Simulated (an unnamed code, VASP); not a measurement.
# In11Ga5O24 (partly crystallised 69In2O3-31Ga2O3 (mol %)) in two plane-wave programs, part 2 of 2

Wanted: the spread between two codes on one cell, functional and k mesh.  The structure shown is frame 84 of the unnamed code's trajectory.

VASP 6.6.1 and the unnamed code.

So far: Set-up; the unnamed code: dynamics, r2SCAN.

## Step 3: VASP: single point, r2SCAN

Level of this step: r2SCAN; plane waves and PAW (In_d, Ga_d, O) (VASP).

The same cell, functional, mesh and smearing now go to VASP, with its own data sets and cutoff.

Lines of VASP's logs that name or quote its potential files are left out.

INCAR reads:

```
SYSTEM = In11Ga5O24
PREC = Accurate
ENCUT = 520
EDIFF = 1E-05
NELM = 100
ISMEAR = -1
SIGMA = 0.025
LREAL = Auto
ALGO = Normal
METAGGA = R2SCAN
LASPH = .TRUE.
NBANDS = 408
LORBIT = 11
LWAVE = .FALSE.
LCHARG = .FALSE.
NCORE = 8
ISIF = 2
```

POSCAR reads:

```
In11Ga5O24
1.0
   10.1176100000      0.0000000000      0.0000000000
    0.0000000000     10.1176100000      0.0000000000
    0.0000000000      0.0000000000     10.1176100000
In Ga O
22 10 48
Direct
    0.7667324595      0.6664716272      0.0289791759
    0.4952948374      0.9455296261      0.7107607429
    0.7850569453      0.4638447222      0.2625224732
    0.1259091821      0.6244063568      0.1620936170
    0.7775354061      0.1346661909      0.2226316294
    0.2960086424      0.1293586133      0.9415069369
    0.7735127169      0.4551568997      0.7580940558
    0.7830900776      0.1175475236      0.7727813189
    0.6505192432      0.8088965675      0.4058863704
    0.2890504773      0.7883284689      0.4922111052
    0.0355716419      0.2944371250      0.0491519242
    0.4825942095      0.6369784959      0.2046530752
    0.3007231945      0.9578546712      0.2053647057
    0.7857883433      0.7919656915      0.7438021430
    0.4899971436      0.2953859657      0.7199131020
    0.0641653513      0.2903650170      0.7431992338
    0.2433381006      0.1290027981      0.4831971187
    0.2515020840      0.4650307731      0.4860041057
    0.9782250947      0.9445906691      0.3494995360
    0.5510095764      0.1401912112      0.4361010160
    0.9965011500      0.9403208861      0.9866361720
    0.9751413624      0.6374232650      0.4910744731
    0.9517069743      0.2881115204      0.4674918286
    0.0715979367      0.5919283309      0.7626801191
    0.2927964213      0.4702889319      0.9457668362
    0.5983923081      0.3136412651      0.0331402377
    0.2895150139      0.7737499271      0.9400836759
    0.5482223569      0.4475562905      0.4414283610
    0.5919876334      0.9519837195      0.0323001183
    0.0912962646      0.9433551995      0.7118973750
    0.4906494716      0.6114784025      0.7215043869
    0.3265988707      0.3082348499      0.1972402573
    0.4024962417      0.7663865280      0.7908784782
    0.1249109226      0.7766162167      0.6383029194
    0.3889159594      0.3044987897      0.5400583735
    0.1684291053      0.8126128602      0.0994602480
    0.6554117030      0.9542866349      0.8603909421
    0.6103417704      0.4700121867      0.6171714466
    0.4097212682      0.9628558523      0.0298687141
    0.6252662437      0.5952789246      0.3500826776
    0.1569738308      0.6335389484      0.3794374363
    0.1345377021      0.2960284099      0.4439783704
    0.6082760652      0.1337470015      0.0906439367
    0.4069834674      0.4745784825      0.8044587605
    0.3657088977      0.6192964544      0.0431228324
    0.1242091759      0.4689447409      0.6443221275
    0.2024786486      0.3120104452      0.8923846640
    0.1338260716      0.1032160757      0.6569634528
    0.3825903548      0.9691320381      0.5373699915
    0.8949247896      0.4539115463      0.4348260113
    0.4183893232      0.1168260093      0.7902953365
    0.6642675494      0.2911458338      0.8658270086
    0.6555204243      0.3142935931      0.3680118131
    0.8791404294      0.2749760072      0.6418907232
    0.6693181492      0.9987338907      0.3420966019
    0.3710658940      0.1542854488      0.3064953087
    0.8957945602      0.7731865530      0.9244080371
    0.1780855360      0.4214829392      0.1429883144
    0.9085347231      0.9557988497      0.7208817102
    0.9133184616      0.6135539915      0.1613424514
    0.6271639251      0.8091041264      0.6092940922
    0.9663349348      0.1411993544      0.9167481253
    0.3999462324      0.4461231457      0.3088278754
    0.6153528353      0.1264626725      0.6344482541
    0.6698321046      0.6280139282      0.8364327148
    0.8628322301      0.7991215317      0.4348556626
    0.9081492566      0.1287260529      0.3847944327
    0.1888291800      0.1566377830      0.1265417426
    0.1722640031      0.9514401128      0.3783106880
    0.6427209588      0.4783936127      0.0984125698
    0.3992148343      0.6095609536      0.5590450709
    0.9136050905      0.9870710573      0.1667290991
    0.4146334955      0.3287930648      0.0375385096
    0.4137439573      0.7988447865      0.3103104389
    0.6260964793      0.7992203692      0.1148492579
    0.1806256616      0.9439383412      0.8780927512
    0.1761186683      0.6272627626      0.8893997693
    0.9629448061      0.4503336262      0.8651153780
    0.9031283080      0.6202156438      0.6821077310
    0.8629903703      0.3067325188      0.1600575630
```

KPOINTS reads:

```
Automatic mesh
0
Gamma
1 1 1
0 0 0
```

PAW data sets: In_d, Ga_d and O (PBE family, release 64).

Started as:

```
$ mpirun -np 8 vasp_gam
```

Numbers of over 12 decimals in the logs are rounded to 6 here.

The log of the run:

```text
[banner, memory and clock lines left out]
running    8 mpi-ranks, on    1 nodes
[...]
|                                                                             |
|           W    W    AA    RRRRR   N    N  II  N    N   GGGG   !!!           |
|           W    W   A  A   R    R  NN   N  II  NN   N  G    G  !!!           |
|           W    W  A    A  R    R  N N  N  II  N N  N  G       !!!           |
|           W WW W  AAAAAA  RRRRR   N  N N  II  N  N N  G  GGG   !            |
|           WW  WW  A    A  R   R   N   NN  II  N   NN  G    G                |
|           W    W  A    A  R    R  N    N  II  N    N   GGGG   !!!           |
|                                                                             |
|     For optimal performance we recommend to set                             |
|       NCORE = 2 up to number-of-cores-per-socket                            |
|     NCORE specifies how many cores store one orbital (NPAR=cpu/NCORE).      |
|     This setting can greatly improve the performance of VASP for DFT.       |
[...]
|               ----> ADVICE to this user running VASP <----                  |
|                                                                             |
|     You enforced a specific xc type in the INCAR file but a different       |
|     [... a line on the potential file left out ...]
|     I HOPE YOU KNOW WHAT YOU ARE DOING!                                     |
|                                                                             |

 LDA part: xc-table for (None), standard interpolation
 POSCAR, INCAR and KPOINTS ok, starting setup
[...]
entering main loop
       N       E                     dE             d eps       ncg     rms          rms(c)
DAV:   1     0.179577631203E+05    0.17958E+05   -0.28846E+05   816   0.312E+03
DAV:   2     0.429988553477E+04   -0.13658E+05   -0.12996E+05   816   0.968E+02
DAV:   3    -0.326351821003E+03   -0.46262E+04   -0.43767E+04   968   0.416E+02
DAV:   4    -0.120585391758E+04   -0.87950E+03   -0.84522E+03  1048   0.185E+02
[...]
DAV:  18    -0.103771698494E+04    0.40433E-04   -0.25879E-04  1392   0.851E-02    0.299E-02
DAV:  19    -0.103771700182E+04   -0.16872E-04   -0.18439E-04  1112   0.666E-02    0.311E-02
DAV:  20    -0.103771700679E+04   -0.49688E-05   -0.24936E-05   584   0.270E-02
   1 F= -.10377170E+04 E0= -.10377170E+04  d E =-.130330E-10
```

Parts of OUTCAR (step 3):

```text
  FREE ENERGIE OF THE ION-ELECTRON SYSTEM (eV)
  ---------------------------------------------------
  free  energy   TOTEN  =     -1037.7170067850 eV

  energy  without entropy=    -1037.7170067850  energy(sigma->0) =    -1037.71700679

[... 1 further part left out ...]
```

The run ends at a pressure of -2.17 GPa, with forces up to 3.2 eV/Å.

## Step 4: Side by side

Known differences besides the PAW data sets themselves: VASP keeps PBE cores, the unnamed code makes them for the functional; the cutoff is 500 eV in the unnamed code and 520 eV in VASP (PREC = Accurate, projectors in real space). Total energies have different zeros and are not compared.

Forces on 10 of the 80 atoms, picked by the larger force of the two programs (eV/Å; atoms numbered as in POSCAR):

```csv
atom,"unnamed code x, y, z","VASP x, y, z"
Ga24,"-2.768, -0.050, -0.732","-2.859, 0.003, -0.748"
Ga29,"-0.380, 1.308, -0.476","-0.325, 1.359, -0.460"
O39,"-1.127, -0.775, 0.120","-1.204, -0.799, 0.093"
O48,"0.349, 1.716, -0.643","0.375, 1.857, -0.667"
O52,"0.643, 0.382, -1.526","0.696, 0.361, -1.616"
O67,"0.198, 1.775, 1.214","0.194, 1.753, 1.238"
O71,"-0.910, 0.484, -1.280","-0.921, 0.482, -1.365"
O72,"-0.199, -0.504, -1.398","-0.206, -0.521, -1.457"
O75,"0.531, -1.493, 0.696","0.540, -1.609, 0.789"
O77,"1.602, 0.100, 2.585","1.679, 0.118, 2.727"
```

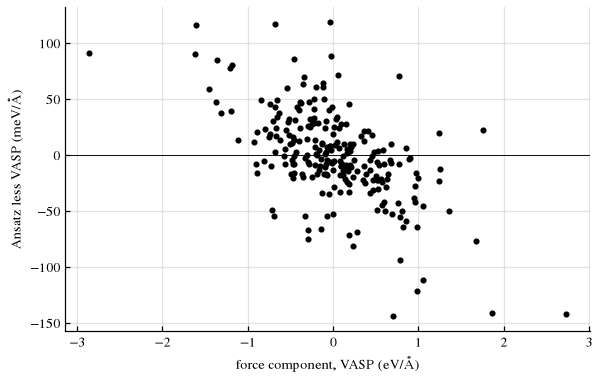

Difference of the force components against their size.

The forces differ by 41 meV/Å r.m.s., which is 6.4 % of the r.m.s. force of 0.64 eV/Å (both taken over all components).

## Step 5: Looking for the cause

The difference is large enough to ask for its cause, so further runs change the set-up of one program at a time, as the table lists.

| run | r.m.s. force difference (% of the r.m.s. force) |
| --- | --- |
| as above | 6.4 |
| VASP with the data sets In_d_GW, Ga_d_GW and O_GW and a cutoff of 670 eV | 11 |
| VASP with the data sets In_d, Ga_h and O_h and a cutoff of 1230 eV | 4.6 |

## Step 6: Results

- r.m.s. force difference (single point, r2SCAN): 6.4 % of the r.m.s. force

**Reading.** The r.m.s. force difference is 6.4 % of the r.m.s. force (single point, r2SCAN), beyond the 3 % picked in this series as the mark of a large difference. For single point, r2SCAN: no further run halves the r.m.s. force difference. Differences of this kind measure data sets and numerical settings, not the functional's error against experiment.

## A fault in the set-up: the electronic cycle stopped too early

The electronic cycle of VASP's single point of In11Ga5O24 at r2SCAN with ENCUT = 670 ended like this:

```text
DAV:  45    -0.104038113757E+04    0.14991E-04   -0.76339E-05   976   0.182E-01    0.186E+00
DAV:  46    -0.104038107620E+04    0.61364E-04   -0.46020E-05   744   0.742E-02    0.186E+00
DAV:  47    -0.104038106967E+04    0.65301E-05   -0.16917E-05   544   0.502E-02
```

It met EDIFF = 1e-05 eV while the density's residual, rms(c) in the last column, was still 0.19. EDIFF only tests the change in energy from one step to the next, and that can pause while the density is still moving.

The rerun has a tighter EDIFF. Changes to INCAR:

```diff
-EDIFF = 1E-05
+EDIFF = 1E-09
-NELM = 100
+NELM = 300
```

Before and after:

| run | EDIFF (eV) | last rms(c) | largest force (eV/Å) |
| --- | --- | --- | --- |
| first run | 1e-05 | 1.9e-01 | 3.304 |
| the same again | 1e-05 | 2.4e-02 | 3.274 |
| test | 1e-08 | 1.2e-04 | 3.270 |
| rerun | 1e-09 | 5.9e-04 | 3.270 |

The last step of the series changes these results by at most 0.001 eV/Å, which is about how well the rerun is converged in this setting. The first run was on 8 MPI ranks of AMD EPYC 7R43 (Zen 3), shared host. The new runs used another build of VASP 6.6.1, on 16 MPI ranks of AMD EPYC (Zen 3) in a virtual machine, shared host.

Single force components change by up to 0.220 eV/Å. These values supersede the first ones. Other numbers and conclusions above still rest on the first settings, and may be off too.

The r.m.s. difference from the unnamed code's forces goes from 71 to 48 meV/Å.

## A fault in the set-up: the electronic cycle stopped too early and projectors in real space

The electronic cycle of VASP's single point of In11Ga5O24 at r2SCAN with ENCUT = 1230 ended like this:

```text
DAV:  19    -0.103985777323E+04    0.55905E-04   -0.25580E-05   648   0.735E-02    0.951E-02
DAV:  20    -0.103985754544E+04    0.22778E-03   -0.27786E-04  1176   0.977E-02    0.669E-02
DAV:  21    -0.103985755284E+04   -0.73989E-05   -0.38299E-05   736   0.407E-02
```

It met EDIFF = 1e-05 eV while the density's residual, rms(c) in the last column, was still 0.0067. EDIFF only tests the change in energy from one step to the next, and that can pause while the density is still moving.

The input of the same run has LREAL = Auto at a cutoff of 1230 eV. Projectors in real space are an approximation, made from tables in the data sets that end at a certain wave vector. This cutoff goes past that end. A repeat of the run shows the one line in which VASP says so:

```text
WARNING: PSMAXN for non-local potential too small
```

The rerun has a tighter EDIFF and applies the projectors in reciprocal space. Changes to INCAR:

```diff
-EDIFF = 1E-05
+EDIFF = 1E-09
-NELM = 100
+NELM = 300
-LREAL = Auto
+LREAL = .FALSE.
```

Before and after:

| run | EDIFF (eV) | last rms(c) | LREAL | largest force (eV/Å) |
| --- | --- | --- | --- | --- |
| first run | 1e-05 | 6.7e-03 | Auto | 3.137 |
| test | 1e-08 | 4.2e-05 | off | 3.136 |
| rerun | 1e-09 | 7.7e-05 | off | 3.136 |

The last step of the series changes these results by at most 0.001 eV/Å, which is about how well the rerun is converged in these settings. The rerun's log has the line on PSMAXN too, since the cutoff is the same. The first run was on 8 MPI ranks of AMD EPYC 7R43 (Zen 3), shared host. The new runs used another build of VASP 6.6.1, on 16 MPI ranks of AMD EPYC (Zen 3) in a virtual machine, shared host.

Single force components change by up to 0.102 eV/Å. These values supersede the first ones. Other numbers and conclusions above still rest on the first settings, and may be off too.

The r.m.s. difference from the unnamed code's forces goes from 29 to 23 meV/Å.

[Lines on the potential files, build, host, timing and source positions are cut from VASP's logs without a mark.]

[Logs are printed without paths, hosts, clocks, repeated set-up lines and the standing remarks that a program may print on its own settings, such as how far it seeks lower states.]

[Hosts, paths, dates, database ids (printed as entryN), source tags and the programs' standing remarks are cut or masked in the printed files.]
